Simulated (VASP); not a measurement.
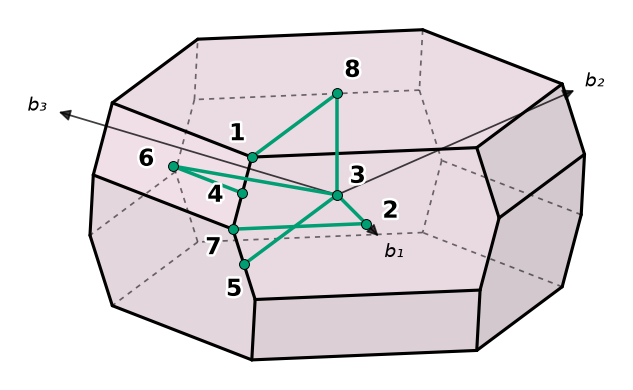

The first Brillouin zone of a rhombohedral lattice (hR; extended symbol hR1) is drawn with its special points numbered. Crystal: Ga₂AsN, coordinates from a relaxation with VASP, VASP Kohn-Sham DFT of a periodic cell, LDA, VASP PAW LDA potentials, recommended; the starting structure was generated, so it need not be a known form of this composition. The drawing is computed from the coordinates (standard cell, symmetry found to 0.002 Å).

a = 3.475 Å, b = 3.475 Å, c = 17.713 Å, α = 90.00°, β = 90.00°, γ = 120.00°.

Labels and path follow the convention of Hinuma et al. (2017), as computed by seekpath; the arrows show the directions of the reciprocal primitive vectors b₁, b₂, b₃, in which coordinates are given.

**Which special point is each number?**

```
no.  label           coordinates
  1     H₂   (0.814, 0.186, 1/2)
  2      L           (1/2, 0, 0)
  3      Γ             (0, 0, 0)
  4     S₂     (0.657, 0, 0.343)
  5     S₀    (0.343, −0.343, 0)
  6      F         (1/2, 0, 1/2)
  7     H₀  (1/2, −0.186, 0.186)
  8      T       (1/2, 1/2, 1/2)
```

Time and hardware: the LDA cell relaxation behind this (4 atoms in its input) took 40 s of wall time on one MPI rank of Intel Xeon 6975P-C (Granite Rapids). Command: `mpirun -np 1 vasp_std > vasp.out`. The host was shared, so the time is rough.

Checking the settings:

A setting needs another look in the VASP run above. ENCUT = 300 eV lies below the default cutoff (ENMAX) of the N potential. An incomplete basis shows most in the stress, where it acts as a false pressure (Pulay stress), and so also in a relaxed cell. The usual choice for stresses is about 1.3 times the largest ENMAX.

So the calculation was run again with this line in the INCAR, all else as before:

```
ENCUT = 520
```

|  | first run | second run |
| --- | --- | --- |
| relaxed volume per atom (Å³) | 15.44 | 16.17 |
| relaxed length of the first cell vector (Å) | 3.475 | 3.526 |
| relaxed length of the third cell vector (Å) | 6.236 | 6.342 |

With the change the relaxed volume per atom grows by 0.73 Å³ (4.7 %). As far as this setting goes, the second run's values are the better ones. The other settings and the input cell are as before, and weren't tested. The table's cell vectors are those of the input file, which needn't be the axes named or drawn above.

Both runs used VASP 6.6.1, the later one in a build with local bug fixes that don't change this comparison. The second took 104 s on one core of an Intel Xeon 6975P-C, on a shared host.
